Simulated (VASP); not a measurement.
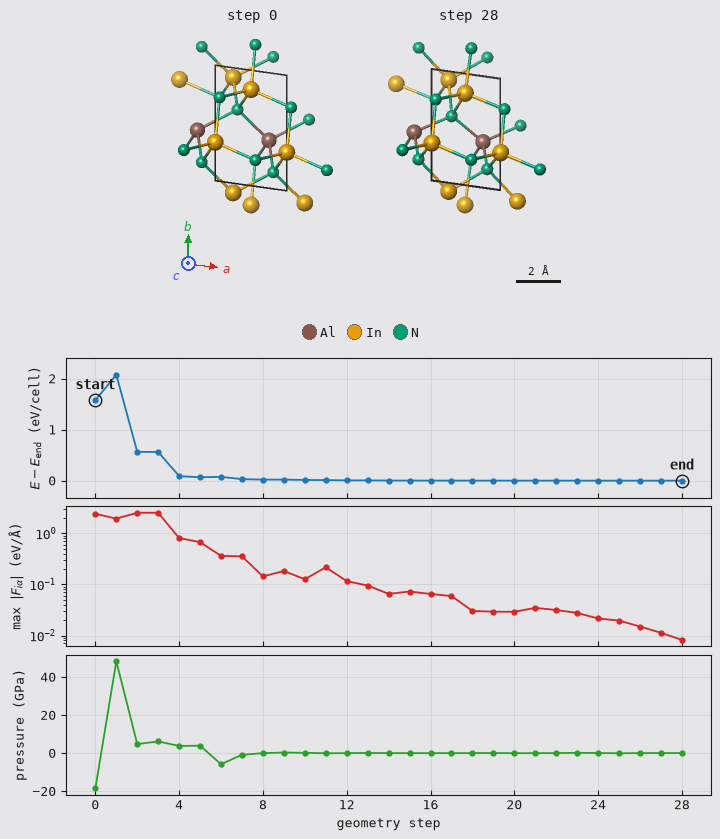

First and last geometry of a relaxation of a crystal of AlIn₃N₄ (a generated structure, set up in Cm), with the history of the run. A ball-and-stick model of the cell of the calculation, seen along the c axis.

The run lets cell and atoms move.

These are results of Kohn-Sham DFT of a periodic cell, LDA, VASP PAW LDA potentials, recommended (VASP 6.6.1), not measurements.

Input file:
```
SYSTEM = AlIn3N4
  PREC = Accurate
  ENCUT = 300
  EDIFF = 1E-6
  ISMEAR = 0
  SIGMA = 0.02
  LREAL = .False.
  LASPH = .True.
  NELM = 100
  ALGO = Normal
  ISIF = 3
  LWAVE = .False.
  LCHARG = .False.
  IBRION = 2
  NSW = 40
  EDIFFG = -0.01
  KPAR = 2
```

Launched with:
```bash
cat potpaw_LDA.64/Al/POTCAR potpaw_LDA.64/In_d/POTCAR potpaw_LDA.64/N/POTCAR > POTCAR
mpirun -np 2 vasp_std > vasp.out
```

### Did the run converge, and what did it change?

It converged. After 28 geometry steps the energy has fallen by 1.576 eV per cell of the calculation. Largest force component: 2.4 eV/Å at the start, 0.0082 eV/Å at the end. The pressure goes from −18.58 to 0.02 GPa. An N atom moves most relative to the cell: 0.22 Å roughly along [−1 −3 −2]. By element the largest moves are N 0.22 Å, In 0.10 Å, Al 0.02 Å. The drawn cell changes as follows: a 3.443 → 3.310 Å (−3.9 %), b 5.964 → 5.753 Å (−3.5 %), c 6.539 → 6.322 Å (−3.3 %), α 117.1° → 116.8°; the volume changes by −10.1 %. Near-neighbour distances that change, for instance: Al–N 2.107 → 1.853 Å, Al–N 2.099 → 1.922 Å, In–N 2.107 → 2.053 Å, In–N 2.099 → 2.141 Å. Among the angles between lasting bonds that change: N–In–N 108.7° → 120.8°, In–N–In 108.7° → 98.8°, Al–N–In 108.7° → 118.0°. The space group stays Cm (No. 8). At step 1 the optimiser overshot: the energy rose above the start, and later steps came back. The volume changes by over a tenth within one run on a fixed set of plane waves, so the end point should be relaxed again from the new cell.

```tsv
step	E − E(0), meV/atom	largest force component, eV/Å	pressure, GPa	volume, Å³/atom
0	0.00	2.4258	-18.58	14.271
1	62.47	1.9490	48.22	11.118
2	-126.41	2.5467	4.77	12.739
3	-126.69	2.5401	6.13	12.671
4	-185.88	0.8114	3.78	12.672
5	-188.66	0.6748	3.88	12.672
6	-187.62	0.3636	-5.82	13.165
7	-193.24	0.3555	-0.89	12.902
8	-194.34	0.1439	-0.02	12.846
9	-194.41	0.1838	0.30	12.827
10	-195.20	0.1266	0.16	12.833
11	-195.64	0.2174	-0.09	12.842
12	-196.20	0.1163	-0.01	12.838
13	-196.32	0.0953	0.06	12.836
14	-196.65	0.0655	0.00	12.839
15	-196.65	0.0728	-0.01	12.840
16	-196.77	0.0653	-0.01	12.840
17	-196.79	0.0593	-0.02	12.839
18	-196.85	0.0303	0.02	12.837
19	-196.85	0.0293	0.02	12.837
20	-196.87	0.0292	-0.03	12.839
21	-196.87	0.0348	-0.05	12.840
22	-196.89	0.0316	0.02	12.837
23	-196.91	0.0278	0.16	12.829
24	-196.92	0.0216	0.04	12.835
25	-196.93	0.0196	-0.06	12.841
26	-196.93	0.0150	-0.01	12.838
27	-196.94	0.0113	0.02	12.836
28	-196.94	0.0082	0.02	12.837
```

The LDA cell relaxation behind this (8 atoms in its input) took 3.3 min (wall time) on 2 MPI ranks of Intel Xeon Platinum 8559C (Emerald Rapids). The host was shared with other jobs, which can slow a run.

A closer look at the VASP input:

There is a fault in the input of the VASP run above. ENCUT = 300 eV lies below the default cutoff (ENMAX) of the N potential. An incomplete basis shows most in the stress, where it acts as a false pressure (Pulay stress), and so also in a relaxed cell. The usual choice for stresses is about 1.3 times the largest ENMAX.

So the calculation was run again with this line in the INCAR, all else as before:

```
ENCUT = 520
```

|  | first run | second run |
| --- | --- | --- |
| relaxed volume per atom (Å³) | 12.84 | 13.77 |
| relaxed length of the first cell vector (Å) | 3.310 | 3.391 |
| relaxed length of the second cell vector (Å) | 5.753 | 5.888 |
| relaxed length of the third cell vector (Å) | 6.322 | 6.468 |
| gap on the k mesh (eV) | 0.65 | 0.49 |

With the change the relaxed volume per atom grows by 0.93 Å³ (7.2 %) and the gap falls by 0.16 eV. As far as this setting goes, the second run's values are the better ones. The other settings and the input cell are as before, and weren't tested. The table's cell vectors are those of the input file, which needn't be the axes named or drawn above.

Both runs used VASP 6.6.1, the later one in a build with local bug fixes that don't change this comparison. The second took 12 min on one core of an Intel Xeon 6975P-C, on a shared host.
